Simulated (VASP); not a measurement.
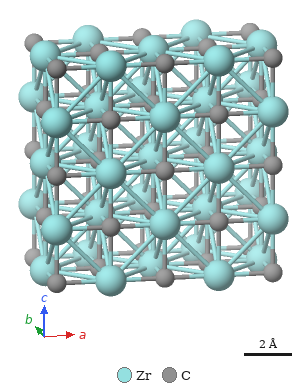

This is the input geometry for a relaxation of solid ZrC (set up in Fm-3m). A ball-and-stick model of the conventional cell (4 times the calculation's cell), repeated 2 × 1 × 2 with one cell outlined, seen slightly off an axis. Lengths and directions refer to the drawn axes.

The run lets cell and atoms move.

Theory: Kohn-Sham DFT of a periodic cell, LDA, VASP PAW LDA potentials, recommended (VASP).

Input file:
```
PREC = Accurate
ENCUT = 350
EDIFF = 1E-7
ISMEAR = 0
SIGMA = 0.1
LREAL = False
LASPH = True
NELM = 60
ALGO = Fast
ISIF = 3
LWAVE = False
LCHARG = False
IBRION = 2
NSW = 80
EDIFFG = -0.002
```

Launched with:
```bash
cat potpaw_LDA.64/Zr_sv/POTCAR potpaw_LDA.64/C/POTCAR > POTCAR
mpirun -np 1 vasp_std > vasp.out
```

The structure:
```
Zr C
1.0
     0.00000    2.36500    2.36500
     2.36500    0.00000    2.36500
     2.36500    2.36500    0.00000
Zr C
1 1
Direct
  0.50000 0.50000 0.50000
  0.00000 0.00000 0.00000
```

Where does the relaxation end?

Answer. After 6 geometry steps the energy has fallen by 39.9 meV per atom. All forces vanish by symmetry, so only the cell relaxes. Pressure: −14.90 GPa at the start and 0.00 GPa at the end. No atom moves by more than 0.005 Å relative to the cell. The drawn cell changes as follows: a = b = c 4.730 → 4.631 Å (−2.1 %); the volume changes by −6.2 %. Near-neighbour distances that change, for instance: Zr–Zr 3.345 → 3.274 Å, C–Zr 2.365 → 2.315 Å. The space group stays Fm-3m (No. 225). At step 1 the optimiser overshot: the energy rose above the start, and the next steps came back.

Step by step:

```json
{"step": "0", "E − E(0), meV/atom": "0.00", "pressure, GPa": "-14.90", "volume, Å³/atom": "13.228"}
{"step": "1", "E − E(0), meV/atom": "118.92", "pressure, GPa": "39.94", "volume, Å³/atom": "11.009"}
{"step": "2", "E − E(0), meV/atom": "-39.84", "pressure, GPa": "-0.65", "volume, Å³/atom": "12.444"}
{"step": "3", "E − E(0), meV/atom": "-39.90", "pressure, GPa": "-0.08", "volume, Å³/atom": "12.417"}
{"step": "4", "E − E(0), meV/atom": "-39.89", "pressure, GPa": "0.26", "volume, Å³/atom": "12.401"}
{"step": "5", "E − E(0), meV/atom": "-39.88", "pressure, GPa": "-0.42", "volume, Å³/atom": "12.433"}
{"step": "6", "E − E(0), meV/atom": "-39.90", "pressure, GPa": "0.00", "volume, Å³/atom": "12.413"}
```

The end point in the same view:

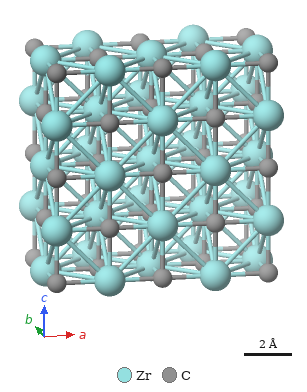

The LDA cell relaxation behind this (2 atoms in its input) took 19 s (wall time) on one MPI rank of Intel Xeon 6975P-C (Granite Rapids). The host was shared with other jobs, which can slow a run.

A second look at the settings:

There is a fault in the input of the VASP run above. ENCUT = 350 eV lies below the default cutoff (ENMAX) of the C potential. An incomplete basis shows most in the stress, where it acts as a false pressure (Pulay stress), and so also in a relaxed cell. The usual choice for stresses is about 1.3 times the largest ENMAX.

The run was repeated with this line in the INCAR, all else as before:

```
ENCUT = 520
```

|  | first run | second run |
| --- | --- | --- |
| relaxed volume per atom (Å³) | 12.41 | 12.53 |
| relaxed length of the first cell vector (Å) | 3.274 | 3.285 |

With the change the relaxed volume per atom grows by 0.12 Å³ (1.0 %). As far as this setting goes, the second run's values are the better ones. The other settings and the input cell are as before, and weren't tested. The table's cell vectors are those of the input file, which needn't be the axes named or drawn above.

Both runs used VASP 6.6.1, the later one in a build with local bug fixes that don't change this comparison. The second took 29 s on one core of an Intel Xeon 6975P-C, on a shared host.
